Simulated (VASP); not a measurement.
# Rhodium: structure and properties in VASP, part 3 of 3

What structure does Rhodium take at this level, and what are its properties? The start is a cell from a database of measured crystal structures.

VASP 6.6.1; r2SCAN; plane waves and PAW (Rh_pv).

Still holding for the runs below: This run has no spin polarisation. Its electron count is odd, so without a moment it is a metal by construction.

So far. Step 7 (Volume scan with r2SCAN (run 2)): The pressure falls from 20.89 to 13.05 GPa. Step 7 (Volume scan with r2SCAN (run 2)): The run ends at a pressure of 13.05 GPa.

The database entry behind the starting cell differs from later determinations by our own check (an axis about 0.2 % short against later determinations), so it need not match the best structure at ambient conditions.

### Step 8. Volume scan with r2SCAN (run 3)

The input, INCAR:

```
SYSTEM = Rh
PREC = Accurate
ENCUT = 400
EDIFF = 1E-06
NELM = 100
ISMEAR = 1
SIGMA = 0.2
LREAL = .FALSE.
ALGO = Normal
METAGGA = R2SCAN
LASPH = .TRUE.
NBANDS = 13
LORBIT = 11
LWAVE = .FALSE.
LCHARG = .FALSE.
KPAR = 2
ISIF = 2
```

The input, POSCAR:

```
Rh
1.0
    0.0000000000      1.8867930031      1.8867930031
    1.8867930031      0.0000000000      1.8867930031
    1.8867930031      1.8867930031      0.0000000000
Rh
1
Direct
    0.0000000000      0.0000000000      0.0000000000
```

The input, KPOINTS:

```
Automatic mesh
0
Gamma
12 12 12
0 0 0
```

PAW data sets: Rh_pv (PBE family, release 64).

Started as:

```console
> mpirun -np 2 vasp_std
```

What it wrote:

```text
[... set-up lines as in an earlier step ...]
 entering main loop
       N       E                     dE             d eps       ncg     rms          rms(c)
DAV:   1     0.839805970747E+02    0.83981E+02   -0.79472E+03  1904   0.105E+03
DAV:   2    -0.277790493123E+02   -0.11176E+03   -0.10682E+03  2032   0.325E+02
DAV:   3    -0.291018912580E+02   -0.13228E+01   -0.13209E+01  2302   0.405E+01
DAV:   4    -0.291071731435E+02   -0.52819E-02   -0.52814E-02  2052   0.263E+00
[...]
DAV:  10    -0.241298844217E+02   -0.40054E-04   -0.12386E-04  1992   0.141E-01    0.378E-02
DAV:  11    -0.241298725886E+02    0.11833E-04   -0.12611E-05  1902   0.496E-02    0.984E-04
DAV:  12    -0.241298725725E+02    0.16139E-07   -0.22867E-07  1081   0.597E-03
   1 F= -.24129873E+02 E0= -.24130882E+02  d E =0.302727E-02
```

The job ended after 12 s (2 MPI ranks of Intel Xeon 6975P-C (Granite Rapids), shared host; peak memory 0.21 GiB; 22 s of CPU time).

From OUTCAR (step 8):

```text
  Total        0.5148860      0.5148860      0.5148860     -0.0000000     -0.0000000      0.0000000
  in kB       61.4071477     61.4071477     61.4071477     -0.0000000     -0.0000000      0.0000000
  external PRESSURE =      61.4071477 kB  Pullay stress =       0.0000000 kB

 POSITION                                       TOTAL-FORCE (eV/Angst)
 -----------------------------------------------------------------------------------
      0.00000      0.00000      0.00000        -0.000000     -0.000000     -0.000000
 -----------------------------------------------------------------------------------
    total drift:                                0.000000      0.000000      0.000000

  FREE ENERGIE OF THE ION-ELECTRON SYSTEM (eV)
  ---------------------------------------------------
  free  energy   TOTEN  =       -24.1298725725 eV

  energy  without entropy=      -24.1328998405  energy(sigma->0) =      -24.13088166

[... 1 part as in an earlier step ...]

[... 2 further parts left out ...]
[key lines of the parts left out:]
E-fermi :  12.1829
```

The pressure falls from 13.05 to 6.14 GPa.

The run ends at a pressure of 6.14 GPa.

### Step 9. Volume scan with r2SCAN (run 4)

INCAR is that of step 8.

The input, POSCAR:

```
Rh
1.0
    0.0000000000      1.8995419912      1.8995419912
    1.8995419912      0.0000000000      1.8995419912
    1.8995419912      1.8995419912      0.0000000000
Rh
1
Direct
    0.0000000000      0.0000000000      0.0000000000
```

KPOINTS is that of step 8.

Started as:

```console
> mpirun -np 2 vasp_std
```

What it wrote:

```text
[... set-up lines as in an earlier step ...]
 entering main loop
       N       E                     dE             d eps       ncg     rms          rms(c)
DAV:   1     0.834269857280E+02    0.83427E+02   -0.78774E+03  1895   0.103E+03
DAV:   2    -0.278025477729E+02   -0.11123E+03   -0.10645E+03  2057   0.325E+02
DAV:   3    -0.291221832820E+02   -0.13196E+01   -0.13177E+01  2202   0.404E+01
DAV:   4    -0.291272662837E+02   -0.50830E-02   -0.50820E-02  2167   0.259E+00
[...]
DAV:  10    -0.241370923157E+02   -0.41573E-04   -0.13106E-04  1972   0.144E-01    0.357E-02
DAV:  11    -0.241370802782E+02    0.12037E-04   -0.12476E-05  1927   0.488E-02    0.100E-03
DAV:  12    -0.241370802827E+02   -0.44706E-08   -0.21874E-07  1101   0.578E-03
   1 F= -.24137080E+02 E0= -.24138123E+02  d E =0.312697E-02
```

Run time: 10 s. Hardware: 2 MPI ranks; peak memory 0.22 GiB.

OUTCAR, selected parts (step 9):

```text
  Total        0.0005801      0.0005801      0.0005801      0.0000000      0.0000000      0.0000000
  in kB        0.0677978      0.0677978      0.0677978      0.0000000      0.0000000      0.0000000
  external PRESSURE =       0.0677978 kB  Pullay stress =       0.0000000 kB

  FREE ENERGIE OF THE ION-ELECTRON SYSTEM (eV)
  ---------------------------------------------------
  free  energy   TOTEN  =       -24.1370802827 eV

  energy  without entropy=      -24.1402072483  energy(sigma->0) =      -24.13812260

[... 3 parts as in an earlier step ...]

[... 1 further part left out ...]
[key lines of the parts left out:]
E-fermi :  11.8036
```

The pressure falls from 6.14 to 0.01 GPa.

The run ends at a pressure of 0.01 GPa.

### Step 10. Volume scan with r2SCAN (run 5)

INCAR is that of step 9.

The input, POSCAR:

```
Rh
1.0
    0.0000000000      1.9121221061      1.9121221061
    1.9121221061      0.0000000000      1.9121221061
    1.9121221061      1.9121221061      0.0000000000
Rh
1
Direct
    0.0000000000      0.0000000000      0.0000000000
```

KPOINTS is that of step 9.

Started as:

```console
> mpirun -np 2 vasp_std
```

What it wrote:

```text
[... set-up lines as in an earlier step ...]
 entering main loop
       N       E                     dE             d eps       ncg     rms          rms(c)
DAV:   1     0.819740839415E+02    0.81974E+02   -0.79108E+03  1909   0.103E+03
DAV:   2    -0.278348209147E+02   -0.10981E+03   -0.10546E+03  2022   0.322E+02
DAV:   3    -0.291306371510E+02   -0.12958E+01   -0.12941E+01  2247   0.398E+01
DAV:   4    -0.291360101208E+02   -0.53730E-02   -0.53725E-02  2142   0.264E+00
[...]
DAV:  10    -0.241344744940E+02   -0.43752E-04   -0.13965E-04  1997   0.147E-01    0.340E-02
DAV:  11    -0.241344622311E+02    0.12263E-04   -0.12655E-05  1907   0.486E-02    0.102E-03
DAV:  12    -0.241344622479E+02   -0.16798E-07   -0.20569E-07  1116   0.553E-03
   1 F= -.24134462E+02 E0= -.24135535E+02  d E =0.321826E-02
```

Run time: 9.8 s. Hardware: 2 MPI ranks; peak memory 0.22 GiB.

From OUTCAR (step 10):

```text
  Total       -0.4711687     -0.4711687     -0.4711687      0.0000000      0.0000000      0.0000000
  in kB      -53.9896053    -53.9896053    -53.9896053      0.0000000      0.0000000      0.0000000
  external PRESSURE =     -53.9896053 kB  Pullay stress =       0.0000000 kB

 POSITION                                       TOTAL-FORCE (eV/Angst)
 -----------------------------------------------------------------------------------
      0.00000      0.00000      0.00000         0.000000      0.000000     -0.000000
 -----------------------------------------------------------------------------------
    total drift:                                0.000000     -0.000000     -0.000000

  FREE ENERGIE OF THE ION-ELECTRON SYSTEM (eV)
  ---------------------------------------------------
  free  energy   TOTEN  =       -24.1344622479 eV

  energy  without entropy=      -24.1376805108  energy(sigma->0) =      -24.13553500

[... 1 part as in an earlier step ...]

[... 2 further parts left out ...]
[key lines of the parts left out:]
E-fermi :  11.4401
```

The pressure falls from 0.01 to -5.40 GPa.

The run ends at a pressure of -5.40 GPa.

### Step 11. Volume scan with r2SCAN (run 6)

INCAR is that of step 10.

The input, POSCAR:

```
Rh
1.0
    0.0000000000      1.9245388313      1.9245388313
    1.9245388313      0.0000000000      1.9245388313
    1.9245388313      1.9245388313      0.0000000000
Rh
1
Direct
    0.0000000000      0.0000000000      0.0000000000
```

KPOINTS is that of step 10.

Started as:

```console
> mpirun -np 2 vasp_std
```

What it wrote:

```text
[... set-up lines as in an earlier step ...]
 entering main loop
       N       E                     dE             d eps       ncg     rms          rms(c)
DAV:   1     0.838321711729E+02    0.83832E+02   -0.79041E+03  1918   0.103E+03
DAV:   2    -0.277685378646E+02   -0.11160E+03   -0.10755E+03  1992   0.324E+02
DAV:   3    -0.291287589372E+02   -0.13602E+01   -0.13588E+01  2277   0.407E+01
DAV:   4    -0.291345470188E+02   -0.57881E-02   -0.57878E-02  2132   0.275E+00
[...]
DAV:  10    -0.241230627272E+02   -0.46828E-04   -0.14917E-04  1977   0.151E-01    0.324E-02
DAV:  11    -0.241230502639E+02    0.12463E-04   -0.13011E-05  1927   0.487E-02    0.102E-03
DAV:  12    -0.241230502925E+02   -0.28563E-07   -0.18784E-07  1076   0.520E-03
   1 F= -.24123050E+02 E0= -.24124153E+02  d E =0.330739E-02
```

It took 9.6 s on 2 MPI ranks; peak memory 0.22 GiB; 18 s of CPU time.

Parts of OUTCAR (step 11):

```text
  Total       -0.9051568     -0.9051568     -0.9051568      0.0000000      0.0000000      0.0000000
  in kB     -101.7242228   -101.7242228   -101.7242228      0.0000000      0.0000000      0.0000000
  external PRESSURE =    -101.7242228 kB  Pullay stress =       0.0000000 kB

  FREE ENERGIE OF THE ION-ELECTRON SYSTEM (eV)
  ---------------------------------------------------
  free  energy   TOTEN  =       -24.1230502925 eV

  energy  without entropy=      -24.1263576801  energy(sigma->0) =      -24.12415276

[... 2 parts as in an earlier step ...]

[... 2 further parts left out ...]
[key lines of the parts left out:]
E-fermi :  11.0916
```

The pressure falls from -5.40 to -10.17 GPa.

The run ends at a pressure of -10.17 GPa.

### Step 12. Volume scan with r2SCAN (run 7)

A prediction first. A parabola through the 6 pressures of evenly scaled cells so far, P = -0.01 -289.1 t +780 t² GPa with t = ln(V/V₁) and V₁ the volume at scale 1, gives -14.21 GPa at t = +0.0583.

INCAR is that of step 11.

The input, POSCAR:

```
Rh
1.0
    0.0000000000      1.9367973710      1.9367973710
    1.9367973710      0.0000000000      1.9367973710
    1.9367973710      1.9367973710      0.0000000000
Rh
1
Direct
    0.0000000000      0.0000000000      0.0000000000
```

KPOINTS is that of step 11.

Started as:

```console
> mpirun -np 2 vasp_std
```

What it wrote:

```text
[... set-up lines as in an earlier step ...]
 entering main loop
       N       E                     dE             d eps       ncg     rms          rms(c)
DAV:   1     0.847045753993E+02    0.84705E+02   -0.79876E+03  1877   0.103E+03
DAV:   2    -0.277730853040E+02   -0.11248E+03   -0.10764E+03  2012   0.323E+02
DAV:   3    -0.291184410657E+02   -0.13454E+01   -0.13434E+01  2242   0.404E+01
DAV:   4    -0.291240328801E+02   -0.55918E-02   -0.55908E-02  2142   0.269E+00
[...]
DAV:  10    -0.241040155008E+02   -0.50243E-04   -0.16069E-04  2042   0.155E-01    0.310E-02
DAV:  11    -0.241040026299E+02    0.12871E-04   -0.13495E-05  1937   0.491E-02    0.110E-03
DAV:  12    -0.241040026942E+02   -0.64326E-07   -0.19007E-07  1096   0.514E-03
   1 F= -.24104003E+02 E0= -.24105140E+02  d E =0.341232E-02
```

The job ended after 9.6 s (2 MPI ranks; peak memory 0.22 GiB; 18 s of CPU time).

Parts of OUTCAR (step 12):

```text
  Total       -1.3034593     -1.3034593     -1.3034593     -0.0000000      0.0000000     -0.0000000
  in kB     -143.7227434   -143.7227434   -143.7227434     -0.0000000      0.0000000     -0.0000000
  external PRESSURE =    -143.7227434 kB  Pullay stress =       0.0000000 kB

 POSITION                                       TOTAL-FORCE (eV/Angst)
 -----------------------------------------------------------------------------------
      0.00000      0.00000      0.00000        -0.000000     -0.000000     -0.000000
 -----------------------------------------------------------------------------------
    total drift:                                0.000000     -0.000000     -0.000000

  FREE ENERGIE OF THE ION-ELECTRON SYSTEM (eV)
  ---------------------------------------------------
  free  energy   TOTEN  =       -24.1040026942 eV

  energy  without entropy=      -24.1074150124  energy(sigma->0) =      -24.10514013

[... 1 part as in an earlier step ...]

[... 2 further parts left out ...]
[key lines of the parts left out:]
E-fermi :  10.7570
```

The pressure falls from -10.17 to -14.37 GPa. The parabola predicted -14.21 GPa, +0.17 GPa off.

### Step 13. The series together

Times are for 2 MPI ranks of Intel Xeon 6975P-C (Granite Rapids), shared host. The runs compared:

| no. | volume scale | energy above the lowest point (meV/atom) | pressure (GPa) | time | memory (GiB) |
| --- | --- | --- | --- | --- | --- |
| 1 | 0.94 | 57.01 | 20.89 | 11 s | 0.22 |
| 2 | 0.96 | 26.02 | 13.05 | 11 s | 0.21 |
| 3 | 0.98 | 7.24 | 6.141 | 12 s | 0.21 |
| 4 | 1 | 0 | 0.006780 | 10 s | 0.22 |
| 5 | 1.02 | 2.59 | -5.399 | 9.8 s | 0.22 |
| 6 | 1.04 | 13.97 | -10.17 | 9.6 s | 0.22 |
| 7 | 1.06 | 32.98 | -14.37 | 9.6 s | 0.22 |

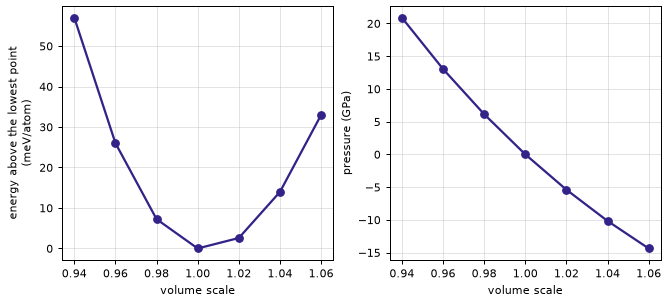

The series as plots.

### Step 14. Fit for r2SCAN

This step: Birch-Murnaghan fit, r2SCAN; plane waves and PAW (VASP 6.6.1).

Derived from the runs above.

Numbers from this step:

```
pressure derivative of the bulk modulus : 5.124
r.m.s. error of the fit                 : 7.18e-5 eV/atom
minimum inside the sampled range        : yes
bulk modulus                            : 282.6 GPa
equilibrium volume of the fit           : 13.77 Å³/atom
```

Table of energy above the fitted minimum by volume:

| volume (Å³/atom) | energy above the fitted minimum (eV/atom) |
| --- | --- |
| 12.886 | 0.0572 |
| 13.160 | 0.0262 |
| 13.434 | 0.00747 |
| 13.708 | 2.3e-4 |
| 13.982 | 0.00282 |
| 14.256 | 0.0142 |
| 14.531 | 0.0332 |

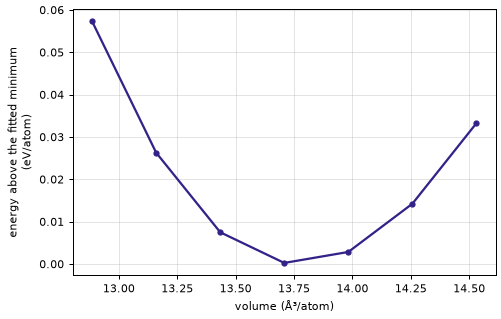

Energy above the fitted minimum, plotted against volume.

The fitted volume lies +0.45 % from the relaxed one. At a finite cutoff and mesh the minimum of the energy and the zero of the stress don't quite coincide, and the relaxation stops at a threshold.

### Step 15. Optical spectrum (r2SCAN)

This step: r2SCAN; plane waves and PAW (Rh_pv) (VASP 6.6.1).

LOPTICS sums transitions from filled to empty bands. The mesh is finer than in the run before. NBANDS is raised for it.

Changes to INCAR since step 12:

```diff
@@ -11,3 +11,3 @@
 LASPH = .TRUE.
-NBANDS = 13
+NBANDS = 15
 LORBIT = 11
@@ -16,2 +16,4 @@
 KPAR = 2
-ISIF = 2
+LOPTICS = .TRUE.
+NEDOS = 1500
+CSHIFT = 0.1
```

The input, POSCAR:

```
Rh
1.0
    0.0000000000      1.8995419912      1.8995419912
    1.8995419912      0.0000000000      1.8995419912
    1.8995419912      1.8995419912      0.0000000000
Rh
1
Direct
    0.0000000000      0.0000000000      0.0000000000
```

The input, KPOINTS:

```
Automatic mesh
0
Gamma
18 18 18
0 0 0
```

Started as:

```console
> mpirun -np 2 vasp_std
```

What it wrote:

```text
[... set-up lines as in an earlier step ...]
 entering main loop
       N       E                     dE             d eps       ncg     rms          rms(c)
DAV:   1     0.850220081799E+02    0.85022E+02   -0.75262E+03  5983   0.906E+02
DAV:   2    -0.276757782248E+02   -0.11270E+03   -0.10763E+03  6606   0.296E+02
DAV:   3    -0.291111472041E+02   -0.14354E+01   -0.14339E+01  6823   0.371E+01
[... 6 lines left out ...]
DAV:  10    -0.241365989761E+02   -0.48705E-04   -0.12596E-04  6844   0.131E-01    0.385E-02
DAV:  11    -0.241365862361E+02    0.12740E-04   -0.12640E-05  6200   0.481E-02    0.781E-04
DAV:  12    -0.241365861689E+02    0.67171E-07   -0.16331E-07  4122   0.451E-03
   1 F= -.24136586E+02 E0= -.24136440E+02  d E =-.438831E-03
 optical routines
 imaginary and real dielectric function
 direction            1
 direction            2
 direction            3
```

Elapsed: 26 s, on 2 MPI ranks; peak memory 0.31 GiB.

Parts of OUTCAR (step 15):

```text
   k-points           NKPTS =    195   k-points in BZ     NKDIM =    195   number of bands    NBANDS=     15

   NELECT =      15.0000    total number of electrons

 E-fermi :  11.7947
[... 5 lines left out ...]
      6       8.5985      2.00000
      7       8.5985      2.00000
      8      10.7087      2.00000
      9      10.7087      2.00000
     10      28.5024      0.00000
     11      29.1777      0.00000
     12      34.2710      0.00000
     13      34.2710      0.00000
     14      34.2711      0.00000
    ...

  Total        0.0193173      0.0193173      0.0193173      0.0000000      0.0000000      0.0000000
  in kB        2.2577753      2.2577753      2.2577753      0.0000000      0.0000000      0.0000000
  external PRESSURE =       2.2577753 kB  Pullay stress =       0.0000000 kB

 POSITION                                       TOTAL-FORCE (eV/Angst)
 -----------------------------------------------------------------------------------
      0.00000      0.00000      0.00000         0.000000     -0.000000      0.000000
 -----------------------------------------------------------------------------------
    total drift:                                0.000000     -0.000000      0.000000

  FREE ENERGIE OF THE ION-ELECTRON SYSTEM (eV)
  ---------------------------------------------------
  free  energy   TOTEN  =       -24.1365861689 eV

  energy  without entropy=      -24.1361473383  energy(sigma->0) =      -24.13643989

 plasma frequency squared (from intraband transitions) (eV^2)
  --------------------------------------------------------------------------------------
     101.584       0.000       0.000
      -0.000     101.584      -0.000
       0.000      -0.000     101.584

[... 7 parts as in an earlier step ...]

[... 9 further parts left out ...]
```

These are independent-particle spectra without excitons or local fields, and fine structure depends on the mesh and on CSHIFT. The intraband (Drude) part is not in this spectrum.

This step gave:

```
bands                   : 15
irreducible k-points    : 195
free energy (TOTEN)     : -24.14 eV
energy at zero smearing : -24.14 eV
Fermi energy            : 11.79 eV
pressure                : 0.2258 GPa
```

The imaginary dielectric function, xx has structure finer than the step of the table below, so its rows give means over 1 eV, whole bins alone (the curve runs from 0 to 25.0 eV). Peaks (eV: height): 0.2: 283.

The imaginary dielectric function, xx by photon energy; means over each step:

| photon energy (eV) | imaginary dielectric function, xx |
| --- | --- |
| 1 | 56.5 |
| 2 | 30.0 |
| 3 | 16.0 |
| 4 | 6.35 |
| 5 | 3.88 |
| 6 | 3.08 |
| 7 | 2.01 |
| 8 | 1.54 |
| 9 | 1.14 |
| 10 | 1.42 |
| 11 | 2.05 |
| 12 | 2.34 |
| 13 | 2.16 |
| 14 | 2.04 |
| 15 | 1.98 |
| 16 | 2.06 |
| 17 | 1.99 |
| 18 | 2.05 |
| 19 | 2.26 |
| 20 | 3.41 |
| 21 | 3.72 |
| 22 | 2.14 |
| 23 | 1.87 |
| 24 | 1.79 |

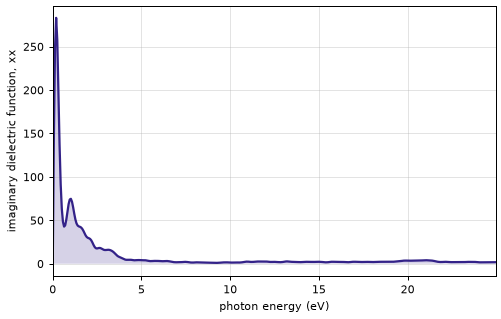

Imaginary dielectric function, xx against photon energy.

Table of real dielectric function, xx by photon energy:

| photon energy (eV) | real dielectric function, xx |
| --- | --- |
| 0 | 429 |
| 1 | 18.3 |
| 2 | -9.21 |
| 3 | -6.74 |
| 4 | -7.88 |
| 5 | -3.05 |
| 6 | -1.74 |
| 7 | -0.847 |
| 8 | 0.125 |
| 9 | 0.678 |
| 10 | 1.34 |
| 11 | 1.75 |
| 12 | 1.21 |
| 13 | 1.86 |
| 14 | 1.39 |
| 15 | 1.14 |
| 16 | 1.22 |
| 17 | 1.36 |
| 18 | 1.42 |
| 19 | 1.69 |
| 20 | 1.21 |
| 21 | 0.0956 |
| 22 | -0.475 |
| 23 | -0.248 |
| 24 | -0.645 |

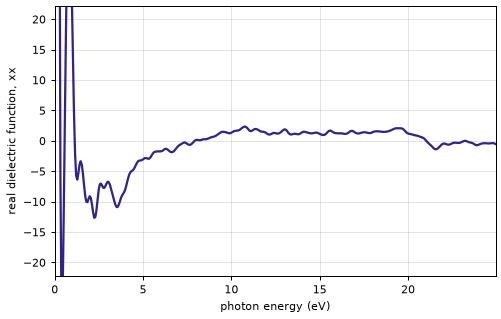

Real dielectric function, xx, plotted against photon energy. Below 1 eV the curve runs off the scale.

### Step 16. Results

```yaml
relaxed_volume: 13.71 Å³/atom
relaxed_conventional_cell_a_b_c: 3.799, 3.799, 3.799 Å
space_group_after_relaxing_within_0p02_a: Fm-3m (No. 225)
band_gap: none, a metal
dos_at_the_fermi_level: 1.26 states/eV/cell
bulk_modulus_from_the_fit: 283 GPa
volume_from_the_fit: 13.8 Å³/atom
```

In words: With r2SCAN, Rhodium relaxes to 13.71 Å³/atom in space group Fm-3m (held by the symmetry of the run), comes out as a metal and has a bulk modulus of 283 GPa. Against the listed cell the volume lies +0.3 %. Bands along the symmetry lines (r2SCAN): Of the bands kept, 4 cross the Fermi level on this path. Spin-orbit coupling is left out; it would split some degenerate bands. No search among competing phases was made. All values are for a static lattice at zero temperature.

### Correction: too low a cutoff for the pressure

This study has ENCUT = 400 eV for its scan of the volume. The stress converges more slowly with the cutoff than energy differences do. VASP takes it at a fixed set of plane waves, and what an incomplete set leaves out, the Pulay stress, makes the pressure too low and a relaxed cell too small. VASP doesn't warn of that. The scan shows it: its pressures should equal -dE/dV of its own energies, but lie 1.2 GPa below on average.

The scan's 7 single points are repeated at higher cutoffs. Changes from the first run's INCAR to the rerun's:

```diff
-ENCUT = 400
+ENCUT = 680
```

Started by `mpirun -np 2 vasp_std`, the last run ends with:

```text
DAV:  10    -0.241024182327E+02   -0.54630E-04   -0.16980E-04  1992   0.162E-01    0.322E-02
DAV:  11    -0.241024062471E+02    0.11986E-04   -0.14441E-05  1932   0.525E-02    0.105E-03
DAV:  12    -0.241024063621E+02   -0.11507E-06   -0.19231E-07  1156   0.541E-03
   1 F= -.24102406E+02 E0= -.24103535E+02  d E =0.338722E-02
```

The runs side by side (E is the free energy, in a Birch-Murnaghan fit):

| run | ENCUT (eV) | pressure less -dE/dV (GPa) | volume at zero pressure (Å³/atom) | volume at the energy's minimum (Å³/atom) | wall time |
| --- | --- | --- | --- | --- | --- |
| first runs | 400 | -1.23 | 13.709 | 13.769 | 74 s on 2 ranks, 7 runs |
| the same again | 400 | -1.23 | 13.709 | 13.769 | 80 s on 2 ranks, 7 runs |
| test | 520 | -0.11 | 13.761 | 13.767 | 1.8 min on 2 ranks, 7 runs |
| rerun | 680 | -0.05 | 13.763 | 13.766 | 2.8 min on 2 ranks, 7 runs |

The last two rows agree within 0.002 Å³/atom and 0.06 GPa, so the tabulated values have converged to about that. The first runs were on 2 MPI ranks of Intel Xeon 6975P-C (Granite Rapids), shared host. The later ones used another build of VASP 6.6.1, on AMD EPYC (Zen 3 and Zen 4) in virtual machines on shared hosts, so their times compare only roughly.

At the higher cutoff the two pressures agree within 0.06 GPa on average. The volume at zero pressure goes from 13.709 to 13.763 Å³/atom, while the volume at the energy's minimum goes from 13.769 to 13.766 Å³/atom. So pressures above at the first cutoff are too low by about 1.2 GPa, and a cell relaxed on them is too small by about 0.4 % in volume. The properties computed on that cell weren't redone in this section.

[Lines on the potential files, build, host, timing and source positions are cut from VASP's logs without a mark.]

[Logs are printed without paths, hosts, clocks, repeated set-up lines and the standing remarks that a program may print on its own settings, such as how far it seeks lower states.]

[Hosts, paths, dates, database ids (printed as entryN), source tags and the programs' standing remarks are cut or masked in the printed files.]
